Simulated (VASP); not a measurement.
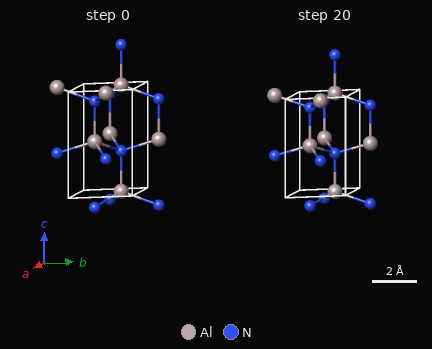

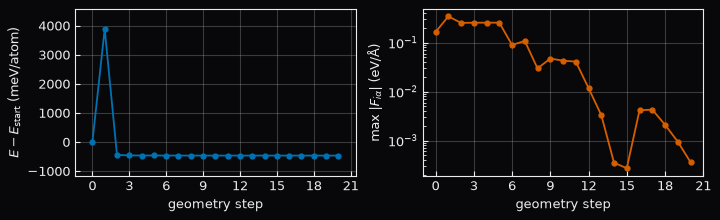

First and last geometry of a relaxation of crystalline AlN (set up in P6_3mc), with the history of the run. A ball-and-stick model of the cell of the calculation, seen slightly off an axis.

The run lets cell and atoms move.

Level of theory: Kohn-Sham DFT of a periodic cell, PBE, VASP PAW PBE potentials, recommended (VASP).

Input
```
ALGO = Fast ; EDIFF = 1E-7
EDIFFG = -0.002 ; ENCUT = 200
GGA = PE ; IBRION = 2
ISIF = 3 ; ISMEAR = 0
KPAR = 4 ; LASPH = True
LCHARG = False ; LREAL = False
LWAVE = False ; NELM = 80
NSW = 80 ; PREC = Accurate
SIGMA = 0.02
```

Run as
```bash
cat potpaw_PBE.64/Al/POTCAR potpaw_PBE.64/N/POTCAR > POTCAR
mpirun -np 4 vasp_std > vasp.out
```

What do the curves and the structures tell?

It converged. Over 20 geometry steps the energy falls by 465 meV per atom. The largest force component goes from 0.17 to 0.00036 eV/Å. Pressure: −68.72 GPa at the start and 0.00 GPa at the end. The largest moves relative to the cell, 0.017 Å, are those of Al and N atoms. By element the largest moves are N 0.017 Å, Al 0.017 Å. Cell: a = b 3.113 → 2.927 Å (−6.0 %), c 4.981 → 4.613 Å (−7.4 %). Volume −18.1 %. Among the contacts that change: Al–N 1.894 → 1.768 Å, Al–N 1.893 → 1.787 Å. The space group stays P6_3mc (No. 186). At step 1 the optimiser overshot: the energy rose above the start, and later steps came back. The volume changes by over a tenth within one run on a fixed set of plane waves, so the end point should be relaxed again from the new cell.

| step | E − E(0), meV/atom | largest force component, eV/Å | pressure, GPa | volume, Å³/atom |
| --- | --- | --- | --- | --- |
| 0 | 0.00 | 0.1652 | -68.72 | 10.451 |
| 1 | 3887.49 | 0.3464 | 570.81 | 5.031 |
| 2 | -440.37 | 0.2545 | -18.37 | 8.934 |
| 3 | -459.75 | 0.2568 | -6.07 | 8.684 |
| 4 | -461.94 | 0.2572 | 0.12 | 8.568 |
| 5 | -461.75 | 0.2571 | -1.81 | 8.603 |
| 6 | -463.36 | 0.0901 | -1.70 | 8.598 |
| 7 | -463.36 | 0.1089 | -1.69 | 8.597 |
| 8 | -464.50 | 0.0298 | 0.50 | 8.553 |
| 9 | -464.52 | 0.0475 | 0.78 | 8.548 |
| 10 | -464.61 | 0.0430 | 0.04 | 8.560 |
| 11 | -464.61 | 0.0411 | -0.27 | 8.565 |
| 12 | -464.64 | 0.0118 | -0.18 | 8.563 |
| 13 | -464.64 | 0.0033 | -0.19 | 8.563 |
| 14 | -464.64 | 0.0004 | 0.10 | 8.558 |
| 15 | -464.64 | 0.0003 | 0.04 | 8.559 |
| 16 | -464.64 | 0.0042 | 0.01 | 8.559 |
| 17 | -464.64 | 0.0043 | 0.01 | 8.559 |
| 18 | -464.64 | 0.0021 | -0.02 | 8.560 |
| 19 | -464.64 | 0.0010 | -0.03 | 8.560 |
| 20 | -464.64 | 0.0004 | 0.00 | 8.559 |

The PBE cell relaxation behind this (4 atoms in its input) took 40 s on 4 MPI ranks of AMD EPYC 7R43 (Zen 3). The host was shared with other jobs, which can slow a run.

A second look at the settings:

There is a fault in the input of the VASP run above. ENCUT = 200 eV lies below the default cutoff (ENMAX) of the N potential. An incomplete basis shows most in the stress, where it acts as a false pressure (Pulay stress), and so also in a relaxed cell. The usual choice for stresses is about 1.3 times the largest ENMAX.

The run was repeated with this line in the INCAR, and nothing else changed:

```
ENCUT = 520
```

|  | first run | second run |
| --- | --- | --- |
| relaxed volume per atom (Å³) | 8.56 | 10.63 |
| relaxed length of the first cell vector (Å) | 2.927 | 3.129 |
| relaxed length of the third cell vector (Å) | 4.613 | 5.016 |
| gap on the k mesh (eV) | 5.11 | 4.06 |

With the change the relaxed volume per atom grows by 2.07 Å³ (24 %) and the gap falls by 1.05 eV. As far as this setting goes, the second run's values are the better ones. The other settings and the input cell are as before, and weren't tested.

Both runs used VASP 6.6.1, the later one in a build with local bug fixes that don't change this comparison. The second took 88 s on one core of an Intel Xeon Platinum 8375C, on a shared host.
